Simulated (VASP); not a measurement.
## Workfunction calculation, with input and output: GaP (part 2 of 2)

The same run, continued: GaP (slab, 8 atoms in the cell); Kohn-Sham DFT of a periodic cell, PBE, VASP PAW PBE potentials, recommended, no spin polarisation (VASP 6.6.1); cutoff 240 eV, 9×6×1 k-mesh, Gaussian smearing of 0.05 eV. 

Geometry of the input (Å; fractional positions):
```
3.8928  0.0000  0.0000
0.0000  5.5053  0.0000
0.0000  0.0000  24.5564
Ga 0.0000  0.0454  0.3988
Ga 0.5000  0.4758  0.4557
Ga 0.0000  0.9758  0.5443
Ga 0.5000  0.5454  0.6012
P  0.5000  0.2522  0.3721
P  0.0000  0.7266  0.4622
P  0.5000  0.2266  0.5378
P  0.0000  0.7522  0.6279
```

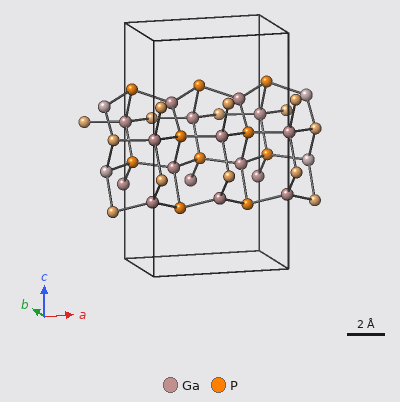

**Figure 1.** The structure as given in the input (ball-and-stick view of the 2 × 1 repeat of the cell, with the vacuum cut short, seen slightly off an axis; neighbours outside the cell are drawn fainter).

**Parts of OUTCAR, continued**
```
 k-point     1 :       0.0000    0.0000    0.0000
  band No.  band energies     occupation
      1     -17.0739      2.00000
      2     -17.0685      2.00000
      3     -16.9796      2.00000
      4     -16.9751      2.00000
      5     -16.9351      2.00000
      6     -16.9341      2.00000
      7     -16.9240      2.00000
      8     -16.9038      2.00000
      9     -16.8685      2.00000
     10     -16.8663      2.00000
     11     -16.8494      2.00000
     12     -16.8253      2.00000
     13     -16.8029      2.00000
     14     -16.7956      2.00000
     15     -16.7863      2.00000
     16     -16.7820      2.00000
     17     -16.7497      2.00000
     18     -16.7390      2.00000
     19     -16.7321      2.00000
     20     -16.7297      2.00000
     21     -14.1079      2.00000
     22     -13.0139      2.00000
     23     -11.9491      2.00000
     24     -11.5982      2.00000
     25      -8.5305      2.00000
     26      -7.3218      2.00000
     27      -6.3109      2.00000
     28      -5.3495      2.00000
     29      -4.6060      2.00000
     30      -4.5557      2.00000
     31      -4.5249      2.00000
     32      -3.7416      2.00000
     33      -2.9553      2.00000
     34      -2.8490      2.00000
     35      -2.8012      2.00000
     36      -2.3246      2.00000
     37      -0.4502      0.00000
     38      -0.4337      0.00000
     39      -0.0660      0.00000
     40       0.1896      0.00000
     41       1.0192      0.00000
     42       1.4696      0.00000
     43       2.0090      0.00000

 k-point     2 :       0.1111    0.0000    0.0000
  band No.  band energies     occupation
      1     -17.0717      2.00000
      2     -17.0660      2.00000
      3     -16.9800      2.00000
      4     -16.9749      2.00000
      5     -16.9385      2.00000
      6     -16.9370      2.00000
      7     -16.9223      2.00000
      8     -16.9047      2.00000
      9     -16.8769      2.00000
     10     -16.8692      2.00000
     11     -16.8403      2.00000
     12     -16.8215      2.00000
     13     -16.8034      2.00000
     14     -16.7926      2.00000
     15     -16.7892      2.00000
     16     -16.7794      2.00000
     17     -16.7489      2.00000
     18     -16.7397      2.00000
     19     -16.7350      2.00000
     20     -16.7288      2.00000
     21     -14.0082      2.00000
     22     -12.9205      2.00000
     23     -11.8696      2.00000
     24     -11.5608      2.00000
     25      -8.5176      2.00000
     26      -7.3768      2.00000
     27      -6.3286      2.00000
     28      -5.2812      2.00000
     29      -5.0351      2.00000
     30      -4.6394      2.00000
     31      -4.5621      2.00000
     32      -4.2301      2.00000
     33      -3.2736      2.00000
     34      -3.2033      2.00000
     35      -2.9084      2.00000
     36      -2.7242      2.00000
     37      -0.0683      0.00000
     38      -0.0157      0.00000
     39       0.3861      0.00000
     40       0.6245      0.00000
     41       1.3114      0.00000
     42       1.4663      0.00000
     43       1.9216      0.00000

 k-point     3 :       0.2222    0.0000    0.0000
  band No.  band energies     occupation
      1     -17.0668      2.00000
      2     -17.0601      2.00000
      3     -16.9779      2.00000
      4     -16.9744      2.00000
      5     -16.9468      2.00000
      6     -16.9449      2.00000
      7     -16.9160      2.00000
      8     -16.9090      2.00000
      9     -16.8894      2.00000
     10     -16.8738      2.00000
     11     -16.8283      2.00000
     12     -16.8214      2.00000
     13     -16.8024      2.00000
     14     -16.7945      2.00000
     15     -16.7850      2.00000
     16     -16.7739      2.00000
     17     -16.7483      2.00000
     18     -16.7388      2.00000
     19     -16.7386      2.00000
     20     -16.7282      2.00000
     21     -13.7153      2.00000
     22     -12.6497      2.00000
     23     -11.6561      2.00000
     24     -11.5051      2.00000
     25      -8.5022      2.00000
     26      -7.6340      2.00000
     27      -6.5622      2.00000
     28      -5.7186      2.00000
     29      -5.3003      2.00000
     30      -5.0522      2.00000
     31      -4.7390      2.00000
     32      -4.7258      2.00000
     33      -3.8079      2.00000
     34      -3.7346      2.00000
     35      -3.0521      2.00000
     36      -2.8671      2.00000
     37      -0.2716      0.00000
     38       0.0590      0.00000
     39       0.7523      0.00000
     40       0.7908      0.00000
     41       1.3433      0.00000
     42       1.3881      0.00000
     43       1.9223      0.00000

 k-point     4 :       0.3333    0.0000    0.0000
  band No.  band energies     occupation
      1     -17.0594      2.00000
      2     -17.0554      2.00000
      3     -16.9755      2.00000
      4     -16.9724      2.00000
      5     -16.9557      2.00000
      6     -16.9527      2.00000
      7     -16.9148      2.00000
      8     -16.9144      2.00000
      9     -16.8949      2.00000
     10     -16.8766      2.00000
     11     -16.8183      2.00000
     12     -16.8160      2.00000
     13     -16.7945      2.00000
     14     -16.7924      2.00000
     15     -16.7786      2.00000
     16     -16.7711      2.00000
     17     -16.7491      2.00000
     18     -16.7439      2.00000
     19     -16.7329      2.00000
     20     -16.7264      2.00000
     21     -13.2517      2.00000
     22     -12.2477      2.00000
     23     -11.5930      2.00000
     24     -11.4104      2.00000
     25      -8.4312      2.00000
     26      -8.1015      2.00000
     27      -7.2414      2.00000
     28      -6.2977      2.00000
     29      -5.9193      2.00000
     30      -5.1696      2.00000
     31      -4.7279      2.00000
     32      -4.6358      2.00000
     33      -3.9505      2.00000
     34      -3.8104      2.00000
     35      -3.3231      2.00000
     36      -2.9270      2.00000
     37      -0.7771      0.00000
     38      -0.2709      0.00000
     39       0.2541      0.00000
     40       0.7496      0.00000
     41       0.8633      0.00000
     42       1.0085      0.00000
     43       2.0585      0.00000

 k-point     5 :       0.4444    0.0000    0.0000
  band No.  band energies     occupation
      1     -17.0556      2.00000
      2     -17.0541      2.00000
      3     -16.9713      2.00000
      4     -16.9696      2.00000
      5     -16.9616      2.00000
      6     -16.9595      2.00000
      7     -16.9183      2.00000
      8     -16.9181      2.00000
      9     -16.8903      2.00000
     10     -16.8830      2.00000
     11     -16.8122      2.00000
     12     -16.8115      2.00000
     13     -16.7894      2.00000
     14     -16.7883      2.00000
     15     -16.7729      2.00000
     16     -16.7708      2.00000
     17     -16.7512      2.00000
     18     -16.7501      2.00000
     19     -16.7274      2.00000
     20     -16.7262      2.00000
     21     -12.6723      2.00000
     22     -12.1250      2.00000
     23     -11.6454      2.00000
     24     -11.3667      2.00000
     25      -8.3348      2.00000
     26      -8.0849      2.00000
     27      -7.9534      2.00000
     28      -7.3082      2.00000
     29      -5.6705      2.00000
     30      -5.2953      2.00000
     31      -4.5463      2.00000
     32      -4.4700      2.00000
     33      -4.1014      2.00000
     34      -3.9142      2.00000
     35      -3.2338      2.00000
     36      -3.0942      2.00000
     37      -1.0173      0.00000
     38      -0.7469      0.00000
     39      -0.0325      0.00000
     40       0.2608      0.00000
     41       0.9142      0.00000
     42       1.0093      0.00000
     43       1.9685      0.00000

 [... the levels of 14 k-points are left out ...]

 k-point    20 :       0.4444    0.5000    0.0000
  band No.  band energies     occupation
      1     -17.0488      2.00000
      2     -17.0488      2.00000
      3     -16.9722      2.00000
      4     -16.9722      2.00000
      5     -16.9647      2.00000
      6     -16.9647      2.00000
      7     -16.9169      2.00000
      8     -16.9169      2.00000
      9     -16.8984      2.00000
     10     -16.8984      2.00000
     11     -16.8208      2.00000
     12     -16.8208      2.00000
     13     -16.7912      2.00000
     14     -16.7912      2.00000
     15     -16.7817      2.00000
     16     -16.7817      2.00000
     17     -16.7485      2.00000
     18     -16.7485      2.00000
     19     -16.7329      2.00000
     20     -16.7329      2.00000
     21     -12.2369      2.00000
     22     -12.2369      2.00000
     23     -11.4480      2.00000
     24     -11.4480      2.00000
     25      -8.5753      2.00000
     26      -8.5753      2.00000
     27      -8.1374      2.00000
     28      -8.1374      2.00000
     29      -5.3485      2.00000
     30      -5.3485      2.00000
     31      -4.6586      2.00000
     32      -4.6586      2.00000
     33      -3.7273      2.00000
     34      -3.7273      2.00000
     35      -3.0580      2.00000
     36      -3.0580      2.00000
     37      -0.4368      0.00000
     38      -0.4368      0.00000
     39       1.0478      0.00000
     40       1.0478      0.00000
     41       1.6974      0.00000
     42       1.6974      0.00000
     43       2.5624      0.00000

------------------------ aborting loop because EDIFF is reached ----------------------------------------

  FORCE on cell =-STRESS in cart. coord.  units (eV):
  Direction    XX          YY          ZZ          XY          YZ          ZX
  --------------------------------------------------------------------------------------
  -------------------------------------------------------------------------------------
  Total       -8.6173639     -7.1049794     -6.5738094      0.0000000      0.0000000      0.0000000
  in kB      -26.2347005    -21.6303976    -20.0133037      0.0000000      0.0000000      0.0000000
  external PRESSURE =     -22.6261339 kB  Pullay stress =       0.0000000 kB

 VOLUME and BASIS-vectors are now :
 -----------------------------------------------------------------------------
  energy-cutoff  :      240.00
  volume of cell :      526.27
      direct lattice vectors                 reciprocal lattice vectors
     3.892820830  0.000000000  0.000000000     0.256883130  0.000000000  0.000000000
     0.000000000  5.505280000  0.000000000     0.000000000  0.181643804  0.000000000
     0.000000000  0.000000000 24.556421430     0.000000000  0.000000000  0.040722546

 POSITION                                       TOTAL-FORCE (eV/Angst)
 -----------------------------------------------------------------------------------
      0.00000      0.25019      9.79218         0.000000      0.006843      0.005884
      1.94641      2.61922     11.19014         0.000000     -0.014124     -0.013207
      0.00000      5.37186     13.36628         0.000000     -0.014124      0.013207
      1.94641      3.00283     14.76424         0.000000      0.006843     -0.005884
      1.94641      1.38830      9.13680         0.000000     -0.003399     -0.000566
      0.00000      4.00021     11.34966         0.000000      0.010680     -0.011609
      1.94641      1.24757     13.20676         0.000000      0.010680      0.011609
      0.00000      4.14094     15.41962         0.000000     -0.003399      0.000566
 -----------------------------------------------------------------------------------
    total drift:                               -0.000000      0.003583     -0.000073

  FREE ENERGIE OF THE ION-ELECTRON SYSTEM (eV)
  ---------------------------------------------------
  free  energy   TOTEN  =       -34.3587755519 eV

  energy  without entropy=      -34.3587755519  energy(sigma->0) =      -34.35877555

 vacuum level on the upper side and lower side of the slab         3.060         3.060
```

**CONTCAR**
```
GaP
   1.00000000000000
     3.8928208299999998    0.0000000000000000    0.0000000000000000
     0.0000000000000000    5.5052800000000000    0.0000000000000000
     0.0000000000000000    0.0000000000000000   24.5564214300000003
  Ga              P
     4     4
Direct
     0.0000000000000000    0.0454456480295775    0.3987626572822691
     0.5000000000000000    0.4757644160099446    0.4556909345149833
     0.0000000000000000    0.9757644160099446    0.5443090654850167
     0.5000000000000000    0.5454456480295775    0.6012373427177309
     0.5000000000000000    0.2521765267369105    0.3720739029820450
     0.0000000000000000    0.7266134092235674    0.4621869092086044
     0.5000000000000000    0.2266134092235674    0.5378130907913956
     0.0000000000000000    0.7521765267369105    0.6279260970179550

  0.00000000E+00  0.00000000E+00  0.00000000E+00
  0.00000000E+00  0.00000000E+00  0.00000000E+00
  0.00000000E+00  0.00000000E+00  0.00000000E+00
  0.00000000E+00  0.00000000E+00  0.00000000E+00
  0.00000000E+00  0.00000000E+00  0.00000000E+00
  0.00000000E+00  0.00000000E+00  0.00000000E+00
  0.00000000E+00  0.00000000E+00  0.00000000E+00
  0.00000000E+00  0.00000000E+00  0.00000000E+00
```

**Key numbers**

| quantity | value |
| --- | --- |
| outcome | converged |
| electrons treated | 72 |
| free energy | −34.3588 eV |
| Fermi energy of the self-consistent step | −2.070 eV |
| gap on the k-point mesh | 1.31 eV |
| largest force (length of the vector) | 0.019 eV/Å |
| wall time | 2.3 min (CPU time 4.6 min) |
| peak memory | 0.3 GiB |

Hardware used: 2 MPI ranks of Intel Xeon Platinum 8259CL (Skylake/Cascade Lake). The host was shared with other jobs.

Refining the calculation:

A setting needs another look in the VASP run above. ENCUT = 240 eV lies below the default cutoff (ENMAX) of the Ga_d potential. An incomplete basis shows most in the stress, where it acts as a false pressure (Pulay stress), and so also in a relaxed cell. The usual choice for stresses is about 1.3 times the largest ENMAX.

So the calculation was run again with this line in the INCAR, and nothing else changed:

```
ENCUT = 380
```

|  | first run | second run |
| --- | --- | --- |
| pressure (GPa) | -2.26 | -0.39 |
| gap on the k mesh (eV) | 1.31 | 1.30 |
| largest force on an atom (eV/Å) | 0.019 | 0.020 |

With the change the pressure rises by 1.87 GPa. As far as this setting goes, the second run's values are the better ones. The other settings and the input cell are as before, and weren't tested.

Both runs used VASP 6.6.1, the later one in a build with local bug fixes that don't change this comparison. The second took 6.7 min on one core of an Intel Xeon Platinum 8375C, on a shared host.

The run was launched with:

```sh
cat potpaw_PBE.64/Ga_d/POTCAR potpaw_PBE.64/P/POTCAR > POTCAR
mpirun -np 2 vasp_std > vasp.out
```
